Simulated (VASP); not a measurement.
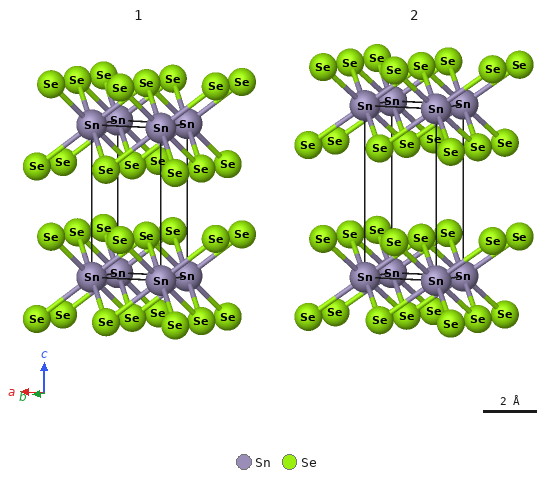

Two geometries of solid SnSe2 (set up in P-3m1), drawn at one scale. One is the start of a relaxation, the other its converged end. A ball-and-stick model of the cell of the calculation, seen from a free direction.

Method: Kohn-Sham DFT of a periodic cell, PBEsol with D3(BJ), VASP PAW PBE potentials, recommended (VASP). (plane-wave cutoff 200 eV; k-point mesh 10 × 10 × 5; occupations gaussian; smearing width 0.02 eV; no spin polarisation)

Which of the two is the end point?

Structure 1 is the relaxed one. The run lets cell and atoms move. After 19 geometry steps the energy has fallen by 0.454 eV per cell of the calculation. The largest force component goes from 0.6 to 0.0037 eV/Å. The pressure goes from −7.39 to 0.02 GPa. The largest moves relative to the cell, 0.25 Å, are those of Se atoms. Sn stays in place. The volume changes by −16.2 %, with a = b 3.837 → 3.728 Å (−2.8 %), c 6.504 → 5.772 Å (−11.2 %). Among the contacts that change: Se–Se 4.101 → 3.346 Å, Se–Sn 2.690 → 2.685 Å. Bond angles that change, for instance: Se–Sn–Se 91.0° → 87.9°, Sn–Se–Sn 91.0° → 87.9°, Se–Sn–Se 89.0° → 92.1°. The space group stays P-3m1 (No. 164). At step 1 the optimiser overshot: the energy rose above the start, and the next steps came back. The volume changes by over a tenth within one run on a fixed set of plane waves, so the end point should be relaxed again from the new cell.

Time and hardware: the PBEsol+D3(BJ) cell relaxation behind this (3 atoms in its input) needed 97 s on one MPI rank of Intel Xeon 6975P-C (Granite Rapids). The command was `mpirun -np 1 vasp_std > vasp.out`. The host was shared with other jobs, which can slow a run.

A closer look at the VASP input:

There is a fault in the input of the VASP run above. ENCUT = 200 eV lies below the default cutoff (ENMAX) of the Sn_d potential. An incomplete basis shows most in the stress, where it acts as a false pressure (Pulay stress), and so also in a relaxed cell. The usual choice for stresses is about 1.3 times the largest ENMAX.

So the calculation was run again with this line in the INCAR, all else as before:

```
ENCUT = 320
```

|  | first run | second run |
| --- | --- | --- |
| relaxed volume per atom (Å³) | 23.15 | 23.86 |
| relaxed length of the first cell vector (Å) | 3.728 | 3.788 |
| relaxed length of the third cell vector (Å) | 5.772 | 5.760 |

With the change the relaxed volume per atom grows by 0.71 Å³ (3.1 %). As far as this setting goes, the second run's values are the better ones. But the second run ends far from its input cell, whose plane waves it kept, so it should be relaxed again from there. The other settings and the input cell are as before, and weren't tested. The table's cell vectors are those of the input file, which needn't be the axes named or drawn above.

Both runs used VASP 6.6.1, the later one in a build with local bug fixes that don't change this comparison. The second took 227 s on one core of an Intel Xeon 6975P-C, on a shared host.
